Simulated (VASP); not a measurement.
**Workfunction calculation of GaAs (part 2 of 2)**

Continued. System: GaAs (slab, 16 atoms in the cell). Method: Kohn-Sham DFT of a periodic cell, PBEsol, VASP PAW PBE potentials, recommended, no spin polarisation (VASP 6.6.1); cutoff 520 eV, 4×6×1 k-mesh, Gaussian smearing of 0.05 eV. The structure derives from an entry of the Crystallography Open Database.

Geometry of the input (Å; fractional positions):
```
5.6537  0.0000  0.0000
0.0000  3.9978  0.0000
0.0000  0.0000  18.9922
Ga 0.5000  0.5000  0.1316
Ga 1.0000  1.0000  0.2369
Ga 0.5000  0.5000  0.3421
Ga 1.0000  1.0000  0.4474
Ga 0.5000  0.5000  0.5526
Ga 1.0000  1.0000  0.6579
Ga 0.5000  0.5000  0.7631
Ga 1.0000  1.0000  0.8684
As 0.7500  1.0000  0.1316
As 0.2500  0.5000  0.2369
As 0.7500  1.0000  0.3421
As 0.2500  0.5000  0.4474
As 0.7500  1.0000  0.5526
As 0.2500  0.5000  0.6579
As 0.7500  1.0000  0.7631
As 0.2500  0.5000  0.8684
```

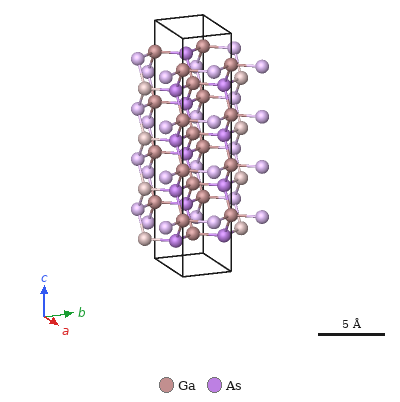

**Figure 1.** The input geometry (ball-and-stick view of the cell of the calculation, seen slightly off an axis; neighbours outside the cell are drawn fainter). An atom can appear more than once, as a periodic image.

Parts of OUTCAR, continued:
```
 k-point     2 :       0.2500    0.0000    0.0000
  band No.  band energies     occupation
      1     -12.5278      2.00000
      2     -12.5276      2.00000
      3     -12.5151      2.00000
      4     -12.5149      2.00000
      5     -12.4954      2.00000
      6     -12.4851      2.00000
      7     -12.4691      2.00000
      8     -12.4611      2.00000
      9     -12.4528      2.00000
     10     -12.4528      2.00000
     11     -12.4212      2.00000
     12     -12.4045      2.00000
     13     -12.4041      2.00000
     14     -12.4007      2.00000
     15     -12.3846      2.00000
     16     -12.3835      2.00000
     17     -12.3770      2.00000
     18     -12.3664      2.00000
     19     -12.3661      2.00000
     20     -12.3609      2.00000
     21     -12.3555      2.00000
     22     -12.3541      2.00000
     23     -12.3517      2.00000
     24     -12.3502      2.00000
     25     -12.3436      2.00000
     26     -12.3382      2.00000
     27     -12.3199      2.00000
     28     -12.3188      2.00000
     29     -12.3092      2.00000
     30     -12.3024      2.00000
     31     -12.3008      2.00000
     32     -12.2957      2.00000
     33     -12.2928      2.00000
     34     -12.2921      2.00000
     35     -12.2561      2.00000
     36     -12.2561      2.00000
     37     -12.2164      2.00000
     38     -12.2164      2.00000
     39     -12.2131      2.00000
     40     -12.2131      2.00000
     41     -10.0049      2.00000
     42      -9.6763      2.00000
     43      -9.2211      2.00000
     44      -8.6903      2.00000
     45      -8.4035      2.00000
     46      -8.3401      2.00000
     47      -8.0143      2.00000
     48      -7.9795      2.00000
     49      -3.9429      2.00000
     50      -3.9255      2.00000
     51      -3.5793      2.00000
     52      -3.5166      2.00000
     53      -3.0460      2.00000
     54      -2.0905      2.00000
     55      -1.0027      2.00000
     56      -0.6308      2.00000
     57      -0.6254      2.00000
     58      -0.1300      2.00000
     59       0.0195      2.00000
     60       0.0522      2.00000
     61       0.3285      2.00000
     62       0.3369      2.00000
     63       0.7201      2.00000
     64       0.8945      2.00000
     65       1.1671      2.00000
     66       1.4702      2.00000
     67       1.5436      2.00000
     68       1.7089      2.00000
     69       1.8762      2.00000
     70       1.8792      2.00000
     71       2.1071      2.00000
     72       2.2189      2.00000
     73       3.1612      0.00000
     74       3.1625      0.00000
     75       4.0744      0.00000
     76       4.1300      0.00000
     77       4.2512      0.00000
     78       4.5005      0.00000
     79       4.6626      0.00000
     80       4.7770      0.00000
     81       4.8943      0.00000
     82       5.1753      0.00000
     83       5.4586      0.00000
     84       5.9973      0.00000

 k-point     3 :       0.5000    0.0000    0.0000
  band No.  band energies     occupation
      1     -12.5274      2.00000
      2     -12.5274      2.00000
      3     -12.5148      2.00000
      4     -12.5148      2.00000
      5     -12.4805      2.00000
      6     -12.4805      2.00000
      7     -12.4697      2.00000
      8     -12.4697      2.00000
      9     -12.4529      2.00000
     10     -12.4529      2.00000
     11     -12.4199      2.00000
     12     -12.4199      2.00000
     13     -12.4031      2.00000
     14     -12.4031      2.00000
     15     -12.3812      2.00000
     16     -12.3812      2.00000
     17     -12.3736      2.00000
     18     -12.3736      2.00000
     19     -12.3630      2.00000
     20     -12.3630      2.00000
     21     -12.3572      2.00000
     22     -12.3572      2.00000
     23     -12.3514      2.00000
     24     -12.3514      2.00000
     25     -12.3410      2.00000
     26     -12.3410      2.00000
     27     -12.3241      2.00000
     28     -12.3241      2.00000
     29     -12.3063      2.00000
     30     -12.3063      2.00000
     31     -12.2972      2.00000
     32     -12.2972      2.00000
     33     -12.2939      2.00000
     34     -12.2939      2.00000
     35     -12.2567      2.00000
     36     -12.2567      2.00000
     37     -12.2160      2.00000
     38     -12.2160      2.00000
     39     -12.2127      2.00000
     40     -12.2127      2.00000
     41      -9.3407      2.00000
     42      -9.3407      2.00000
     43      -9.0686      2.00000
     44      -9.0686      2.00000
     45      -8.7646      2.00000
     46      -8.7646      2.00000
     47      -8.2217      2.00000
     48      -8.2217      2.00000
     49      -4.0012      2.00000
     50      -4.0012      2.00000
     51      -3.2406      2.00000
     52      -3.2406      2.00000
     53      -2.3727      2.00000
     54      -2.3727      2.00000
     55      -1.7525      2.00000
     56      -1.7525      2.00000
     57       0.6247      2.00000
     58       0.6247      2.00000
     59       0.7263      2.00000
     60       0.7263      2.00000
     61       0.7564      2.00000
     62       0.7564      2.00000
     63       0.9538      2.00000
     64       0.9538      2.00000
     65       1.0000      2.00000
     66       1.0000      2.00000
     67       1.1450      2.00000
     68       1.1450      2.00000
     69       1.5466      2.00000
     70       1.5466      2.00000
     71       1.9952      2.00000
     72       1.9952      2.00000
     73       2.8513      0.00000
     74       2.8513      0.00000
     75       3.8665      0.00000
     76       3.8665      0.00000
     77       4.5359      0.00000
     78       4.5359      0.00000
     79       4.8162      0.00000
     80       4.8163      0.00000
     81       5.1977      0.00000
     82       5.1979      0.00000
     83       5.9103      0.00000
     84       5.9196      0.00000

 k-point     4 :       0.0000    0.1667    0.0000
  band No.  band energies     occupation
      1     -12.5279      2.00000
      2     -12.5276      2.00000
      3     -12.5113      2.00000
      4     -12.5109      2.00000
      5     -12.5011      2.00000
      6     -12.4908      2.00000
      7     -12.4735      2.00000
      8     -12.4652      2.00000
      9     -12.4608      2.00000
     10     -12.4586      2.00000
     11     -12.4325      2.00000
     12     -12.4172      2.00000
     13     -12.3960      2.00000
     14     -12.3830      2.00000
     15     -12.3803      2.00000
     16     -12.3791      2.00000
     17     -12.3680      2.00000
     18     -12.3661      2.00000
     19     -12.3618      2.00000
     20     -12.3616      2.00000
     21     -12.3565      2.00000
     22     -12.3561      2.00000
     23     -12.3518      2.00000
     24     -12.3508      2.00000
     25     -12.3453      2.00000
     26     -12.3391      2.00000
     27     -12.3142      2.00000
     28     -12.3073      2.00000
     29     -12.3059      2.00000
     30     -12.3020      2.00000
     31     -12.3018      2.00000
     32     -12.2961      2.00000
     33     -12.2877      2.00000
     34     -12.2875      2.00000
     35     -12.2617      2.00000
     36     -12.2616      2.00000
     37     -12.2196      2.00000
     38     -12.2195      2.00000
     39     -12.2111      2.00000
     40     -12.2111      2.00000
     41     -10.0294      2.00000
     42      -9.6890      2.00000
     43      -9.2041      2.00000
     44      -8.5995      2.00000
     45      -8.0504      2.00000
     46      -7.8297      2.00000
     47      -7.5899      2.00000
     48      -7.5884      2.00000
     49      -4.3351      2.00000
     50      -4.2077      2.00000
     51      -3.9477      2.00000
     52      -3.4775      2.00000
     53      -2.6632      2.00000
     54      -1.5444      2.00000
     55      -1.1899      2.00000
     56      -1.1573      2.00000
     57      -1.0001      2.00000
     58      -0.6939      2.00000
     59      -0.5371      2.00000
     60      -0.4676      2.00000
     61      -0.3937      2.00000
     62      -0.2521      2.00000
     63       0.1270      2.00000
     64       0.2221      2.00000
     65       0.2725      2.00000
     66       0.7028      2.00000
     67       0.8034      2.00000
     68       1.0961      2.00000
     69       1.3456      2.00000
     70       1.4937      2.00000
     71       2.0679      2.00000
     72       2.2638      2.00000
     73       3.1273      0.00000
     74       3.4899      0.00000
     75       4.8116      0.00000
     76       4.9690      0.00000
     77       5.2285      0.00000
     78       5.3443      0.00000
     79       5.6215      0.00000
     80       5.7214      0.00000
     81       5.8002      0.00000
     82       5.8080      0.00000
     83       5.9091      0.00000
     84       6.0950      0.00000

 k-point     5 :       0.2500    0.1667    0.0000
  band No.  band energies     occupation
      1     -12.5273      2.00000
      2     -12.5271      2.00000
      3     -12.5111      2.00000
      4     -12.5109      2.00000
      5     -12.4938      2.00000
      6     -12.4873      2.00000
      7     -12.4736      2.00000
      8     -12.4655      2.00000
      9     -12.4610      2.00000
     10     -12.4595      2.00000
     11     -12.4317      2.00000
     12     -12.4201      2.00000
     13     -12.3964      2.00000
     14     -12.3911      2.00000
     15     -12.3786      2.00000
     16     -12.3777      2.00000
     17     -12.3715      2.00000
     18     -12.3667      2.00000
     19     -12.3629      2.00000
     20     -12.3605      2.00000
     21     -12.3566      2.00000
     22     -12.3559      2.00000
     23     -12.3535      2.00000
     24     -12.3523      2.00000
     25     -12.3465      2.00000
     26     -12.3417      2.00000
     27     -12.3137      2.00000
     28     -12.3114      2.00000
     29     -12.3072      2.00000
     30     -12.3020      2.00000
     31     -12.3017      2.00000
     32     -12.2974      2.00000
     33     -12.2896      2.00000
     34     -12.2892      2.00000
     35     -12.2624      2.00000
     36     -12.2624      2.00000
     37     -12.2192      2.00000
     38     -12.2192      2.00000
     39     -12.2105      2.00000
     40     -12.2105      2.00000
     41      -9.8006      2.00000
     42      -9.4779      2.00000
     43      -9.0324      2.00000
     44      -8.5195      2.00000
     45      -8.3046      2.00000
     46      -8.2137      2.00000
     47      -7.8673      2.00000
     48      -7.8382      2.00000
     49      -3.9394      2.00000
     50      -3.9194      2.00000
     51      -3.6875      2.00000
     52      -3.5663      2.00000
     53      -3.0994      2.00000
     54      -2.2091      2.00000
     55      -1.3366      2.00000
     56      -0.9934      2.00000
     57      -0.9871      2.00000
     58      -0.8699      2.00000
     59      -0.5960      2.00000
     60      -0.4050      2.00000
     61       0.0297      2.00000
     62       0.0563      2.00000
     63       0.2851      2.00000
     64       0.3730      2.00000
     65       0.5288      2.00000
     66       0.6418      2.00000
     67       0.8114      2.00000
     68       0.9647      2.00000
     69       1.4245      2.00000
     70       1.6250      2.00000
     71       2.1362      2.00000
     72       2.3178      2.00000
     73       3.1723      0.00000
     74       3.2872      0.00000
     75       4.7797      0.00000
     76       4.8822      0.00000
     77       5.0274      0.00000
     78       5.0404      0.00000
     79       5.5925      0.00000
     80       5.7374      0.00000
     81       5.9089      0.00000
     82       6.1253      0.00000
     83       6.2550      0.00000
     84       6.3052      0.00000

 [... the levels of 6 k-points are left out ...]

 k-point    12 :       0.5000    0.5000    0.0000
  band No.  band energies     occupation
      1     -12.5250      2.00000
      2     -12.5250      2.00000
      3     -12.4984      2.00000
      4     -12.4984      2.00000
      5     -12.4937      2.00000
      6     -12.4937      2.00000
      7     -12.4891      2.00000
      8     -12.4891      2.00000
      9     -12.4858      2.00000
     10     -12.4858      2.00000
     11     -12.4381      2.00000
     12     -12.4381      2.00000
     13     -12.3890      2.00000
     14     -12.3890      2.00000
     15     -12.3741      2.00000
     16     -12.3741      2.00000
     17     -12.3661      2.00000
     18     -12.3661      2.00000
     19     -12.3591      2.00000
     20     -12.3591      2.00000
     21     -12.3553      2.00000
     22     -12.3553      2.00000
     23     -12.3519      2.00000
     24     -12.3519      2.00000
     25     -12.3438      2.00000
     26     -12.3438      2.00000
     27     -12.3074      2.00000
     28     -12.3074      2.00000
     29     -12.2971      2.00000
     30     -12.2971      2.00000
     31     -12.2965      2.00000
     32     -12.2965      2.00000
     33     -12.2888      2.00000
     34     -12.2888      2.00000
     35     -12.2706      2.00000
     36     -12.2706      2.00000
     37     -12.2269      2.00000
     38     -12.2269      2.00000
     39     -12.2007      2.00000
     40     -12.2007      2.00000
     41      -8.5042      2.00000
     42      -8.5042      2.00000
     43      -8.2426      2.00000
     44      -8.2426      2.00000
     45      -7.9526      2.00000
     46      -7.9526      2.00000
     47      -7.3269      2.00000
     48      -7.3269      2.00000
     49      -4.2313      2.00000
     50      -4.2313      2.00000
     51      -4.1895      2.00000
     52      -4.1895      2.00000
     53      -4.0528      2.00000
     54      -4.0528      2.00000
     55      -3.7925      2.00000
     56      -3.7925      2.00000
     57      -1.1399      2.00000
     58      -1.1399      2.00000
     59      -1.0144      2.00000
     60      -1.0144      2.00000
     61      -0.4172      2.00000
     62      -0.4172      2.00000
     63      -0.2060      2.00000
     64      -0.2060      2.00000
     65       0.4206      2.00000
     66       0.4206      2.00000
     67       0.6671      2.00000
     68       0.6671      2.00000
     69       1.1207      2.00000
     70       1.1207      2.00000
     71       1.9462      2.00000
     72       1.9462      2.00000
     73       2.7398      0.00000
     74       2.7398      0.00000
     75       4.4697      0.00000
     76       4.4697      0.00000
     77       5.3985      0.00000
     78       5.3990      0.00000
     79       6.2112      0.00000
     80       6.2337      0.00000
     81       6.6094      0.00000
     82       6.6383      0.00000
     83       6.7198      0.00000
     84       6.8388      0.00000
 [bands above 84 left out]

------------------------ aborting loop because EDIFF is reached ----------------------------------------

  FORCE on cell =-STRESS in cart. coord.  units (eV):
  Direction    XX          YY          ZZ          XY          YZ          ZX
  --------------------------------------------------------------------------------------
  -------------------------------------------------------------------------------------
  Total       -1.5703007     -1.1243283      1.7410817      0.0000000      0.0000000      0.0000000
  in kB       -5.8609466     -4.1964115      6.4983646      0.0000000      0.0000000      0.0000000
  external PRESSURE =      -1.1863311 kB  Pullay stress =       0.0000000 kB

 VOLUME and BASIS-vectors are now :
 -----------------------------------------------------------------------------
  energy-cutoff  :      520.00
  volume of cell :      429.27
      direct lattice vectors                 reciprocal lattice vectors
     5.653700000  0.000000000  0.000000000     0.176875321  0.000000000  0.000000000
     0.000000000  3.997769609  0.000000000     0.000000000  0.250139477  0.000000000
     0.000000000  0.000000000 18.992193629     0.000000000  0.000000000  0.052653212

 POSITION                                       TOTAL-FORCE (eV/Angst)
 -----------------------------------------------------------------------------------
      2.82685      1.99888      2.50000         1.000979      0.000000      1.225017
      0.00000      0.00000      4.49888        -0.313252      0.000000      0.244059
      2.82685      1.99888      6.49777         0.251209      0.000000      0.161017
      0.00000      0.00000      8.49665        -0.027182      0.000000     -0.006016
      2.82685      1.99888     10.49554        -0.027182      0.000000      0.006016
      0.00000      0.00000     12.49442         0.251209      0.000000     -0.161017
      2.82685      1.99888     14.49331        -0.313252      0.000000     -0.244059
      0.00000      0.00000     16.49219         1.000979      0.000000     -1.225017
      4.24027      0.00000      2.50000        -0.189308      0.000000     -1.341178
      1.41342      1.99888      4.49888        -0.617053      0.000000     -0.513690
      4.24027      0.00000      6.49777        -0.032342      0.000000      0.093001
      1.41342      1.99888      8.49665        -0.073052      0.000000     -0.098486
      4.24027      0.00000     10.49554        -0.073052      0.000000      0.098486
      1.41342      1.99888     12.49442        -0.032342      0.000000     -0.093001
      4.24027      0.00000     14.49331        -0.617053      0.000000      0.513690
      1.41342      1.99888     16.49219        -0.189308      0.000000      1.341178
 -----------------------------------------------------------------------------------
    total drift:                                0.000375      0.000000      0.000000

  FREE ENERGIE OF THE ION-ELECTRON SYSTEM (eV)
  ---------------------------------------------------
  free  energy   TOTEN  =       -69.3417515576 eV

  energy  without entropy=      -69.3417504550  energy(sigma->0) =      -69.34175101
```

CONTCAR:
```
GaAs
   1.00000000000000
     5.6536999999999997    0.0000000000000000    0.0000000000000000
     0.0000000000000000    3.9977696090000001    0.0000000000000000
     0.0000000000000000    0.0000000000000000   18.9921936293999991
  Ga              As
     8     8
Direct
     0.5000000000000000    0.5000000000000000    0.1316330303000015
     0.0000000000000000    0.0000000000000000    0.2368807359000016
     0.5000000000000000    0.5000000000000000    0.3421284416000034
     0.0000000000000000    0.0000000000000000    0.4473761472000035
     0.5000000000000000    0.5000000000000000    0.5526238527999965
     0.0000000000000000    0.0000000000000000    0.6578715583999966
     0.5000000000000000    0.5000000000000000    0.7631192640999984
     0.0000000000000000    0.0000000000000000    0.8683669696999985
     0.7500000000000000    0.0000000000000000    0.1316330303000015
     0.2500000000000000    0.5000000000000000    0.2368807359000016
     0.7500000000000000    0.0000000000000000    0.3421284416000034
     0.2500000000000000    0.5000000000000000    0.4473761472000035
     0.7500000000000000    0.0000000000000000    0.5526238527999965
     0.2500000000000000    0.5000000000000000    0.6578715583999966
     0.7500000000000000    0.0000000000000000    0.7631192640999984
     0.2500000000000000    0.5000000000000000    0.8683669696999985

  0.00000000E+00  0.00000000E+00  0.00000000E+00
  0.00000000E+00  0.00000000E+00  0.00000000E+00
  0.00000000E+00  0.00000000E+00  0.00000000E+00
  0.00000000E+00  0.00000000E+00  0.00000000E+00
  0.00000000E+00  0.00000000E+00  0.00000000E+00
  0.00000000E+00  0.00000000E+00  0.00000000E+00
  0.00000000E+00  0.00000000E+00  0.00000000E+00
  0.00000000E+00  0.00000000E+00  0.00000000E+00
  0.00000000E+00  0.00000000E+00  0.00000000E+00
  0.00000000E+00  0.00000000E+00  0.00000000E+00
  0.00000000E+00  0.00000000E+00  0.00000000E+00
  0.00000000E+00  0.00000000E+00  0.00000000E+00
  0.00000000E+00  0.00000000E+00  0.00000000E+00
  0.00000000E+00  0.00000000E+00  0.00000000E+00
  0.00000000E+00  0.00000000E+00  0.00000000E+00
  0.00000000E+00  0.00000000E+00  0.00000000E+00
```

Summary:

- outcome: converged
- electrons treated: 144
- free energy: −69.3418 eV
- gap on the k-point mesh: 0.28 eV
- largest force (length of the vector): 1.582 eV/Å
- hardware: 8 threads of Intel Xeon @ 2.90GHz (Ice Lake), 360 GiB of memory available, shared host
- wall time: 4.9 min (CPU time 39 min)
- peak memory: 0.61 GiB

A closer look at the VASP input:

The output of the VASP run above holds a warning:

```
The minimum charge density times volume of the cell along the axis
of the dipole correction is larger 1E-1, which could mean that your
workfunction is not accurate as there is no field free region in
your cell. Please consider either increasing the size of your cell
along the dipole correction (vacuum dimension) or perhaps
increasing the precision of your calculation.
```

The vacuum is too thin. The density hasn't died away where the dipole correction puts its step in the potential, so the correction isn't reliable.

The run was repeated with 8 Å more vacuum around the slab, and nothing else changed.

The warning no longer appears.

|  | first run | second run |
| --- | --- | --- |
| gap on the k mesh (eV) | 0.28 | 0.35 |
| energy per atom, σ → 0 (eV) | -4.3339 | -4.3320 |
| largest force on an atom (eV/Å) | 1.582 | 1.621 |

With the change the gap rises by 0.07 eV and the largest force rises by 0.039 eV/Å. As far as this setting goes, the second run's values are the better ones. The other settings are as before, and weren't tested. A separate warning, that VASP found no points to average the vacuum level over, does appear in the second run's output, so the level should be checked against the potential.

Both runs used VASP 6.6.1, the later one in a build with local bug fixes that don't change this comparison. The second took 19 min on one core of an Intel Xeon 6975P-C, on a shared host.

The calculation was launched with:

```sh
cat potpaw_PBE.64/Ga_d/POTCAR potpaw_PBE.64/As/POTCAR > POTCAR
mpirun -np 8 vasp_std > vasp.out
```
